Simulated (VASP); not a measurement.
## Run report: Re, geometry relaxation (part 4 of 4)

Re (interface cell, 8 atoms in the cell); Kohn-Sham DFT of a periodic cell, LDA, VASP PAW LDA potentials, recommended, no spin polarisation (VASP 6.6.1); cutoff 520 eV, 19×19×5 k-mesh, methfessel-paxton of 0.1 eV. 

Geometry of the input (Å; fractional positions):
```
2.7416  -0.0000  0.0000
-1.3708  2.3743  0.0000
0.0000  0.0000  17.6816
Re 0.0000  0.0000  0.0000
Re 0.3333  0.6667  0.1250
Re 0.0000  0.0000  0.2500
Re 0.3333  0.6667  0.3750
Re 0.6667  0.3333  0.5000
Re 0.3333  0.6667  0.6250
Re 0.6667  0.3333  0.7500
Re 0.3333  0.6667  0.8750
```

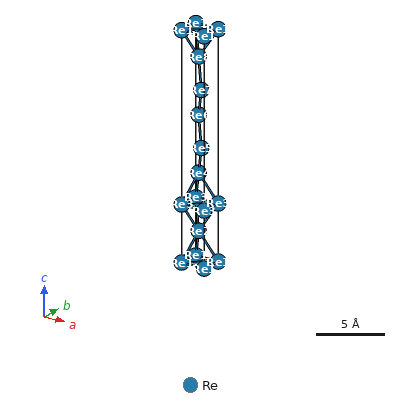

Fig. 1: The geometry at step 4, counting from 0 (ball-and-stick view of the cell of the calculation, seen slightly off an axis; atoms are numbered from 1 in the order of the input).

Trajectory as extended XYZ, continued:
```
8
Lattice="2.7416 0.0000 0.0000 -1.3708 2.3743 0.0000 0.0000 0.0000 17.6698" Properties=species:S:1:pos:R:3:forces:R:3 step=4 energy=-110.08484
Re    0.0000    0.0000    0.0009    0.0000   0.0000   0.0005
Re    0.0000    1.5829    2.2087    0.0000   0.0000   0.0000
Re    2.7416    0.0000    4.4165    0.0000   0.0000  -0.0005
Re    0.0000    1.5829    6.6262    0.0000   0.0000   0.0000
Re    1.3708    0.7914    8.8358    0.0000   0.0000   0.0005
Re    0.0000    1.5829   11.0436    0.0000   0.0000   0.0000
Re    1.3708    0.7914   13.2514    0.0000   0.0000  -0.0005
Re    0.0000    1.5829   15.4611    0.0000   0.0000   0.0000
```

Results in brief:

- outcome: converged
- electrons treated: 56
- free energy: −110.0848 eV
- gap on the k-point mesh: none (metallic)
- final volume: 115.02 Å³
- largest force (length of the vector) at the end: under 0.001 eV/Å
- hardware: 2 threads of Intel Xeon (Granite Rapids), 64 GiB of memory available, shared host
- wall time: 25 min (CPU time 51 min)
- peak memory: 0.44 GiB

Notes:

Spin–orbit coupling is left out, which matters for Re.

A second look at the settings:

There is a warning in the output of the VASP run above:

```
Your highest band is occupied at some k-points! Unless you are
performing a calculation for an insulator or semiconductor, without
unoccupied bands, you have included TOO FEW BANDS!! Please increase
the parameter NBANDS in file INCAR to ensure that the highest band
is unoccupied at all k-points. It is always recommended to include
a few unoccupied bands to accelerate the convergence of
molecular-dynamics runs (even for insulators or semiconductors),
since the presence of unoccupied bands improves wavefunction
prediction and helps to suppress 'band-crossings'.
```

With 33 bands the highest one wasn't always empty. A run without an empty band can't tell whether further states should be occupied, and if they should, its results are off.

So the calculation was run again with this line in the INCAR, and nothing else changed:

```
NBANDS = 47
```

The warning no longer appears.

|  | first run | second run |
| --- | --- | --- |
| energy per atom, σ → 0 (eV) | -13.7606 | -13.7608 |
| relaxed volume per atom (Å³) | 14.38 | 14.38 |
| relaxed length of the third cell vector (Å) | 17.670 | 17.669 |

Here the values hardly move, which could only be known by checking. Both runs hold part of the cell fixed (LATTICE_CONSTRAINTS).

Both runs used VASP 6.6.1, the later one in a build with local bug fixes that don't change this comparison. The second took 37 min on one core of an Intel Xeon Platinum 8375C, on a shared host.

Command line:

```sh
cat potpaw_LDA.64/Re/POTCAR > POTCAR
mpirun -np 2 vasp_std > vasp.out
```
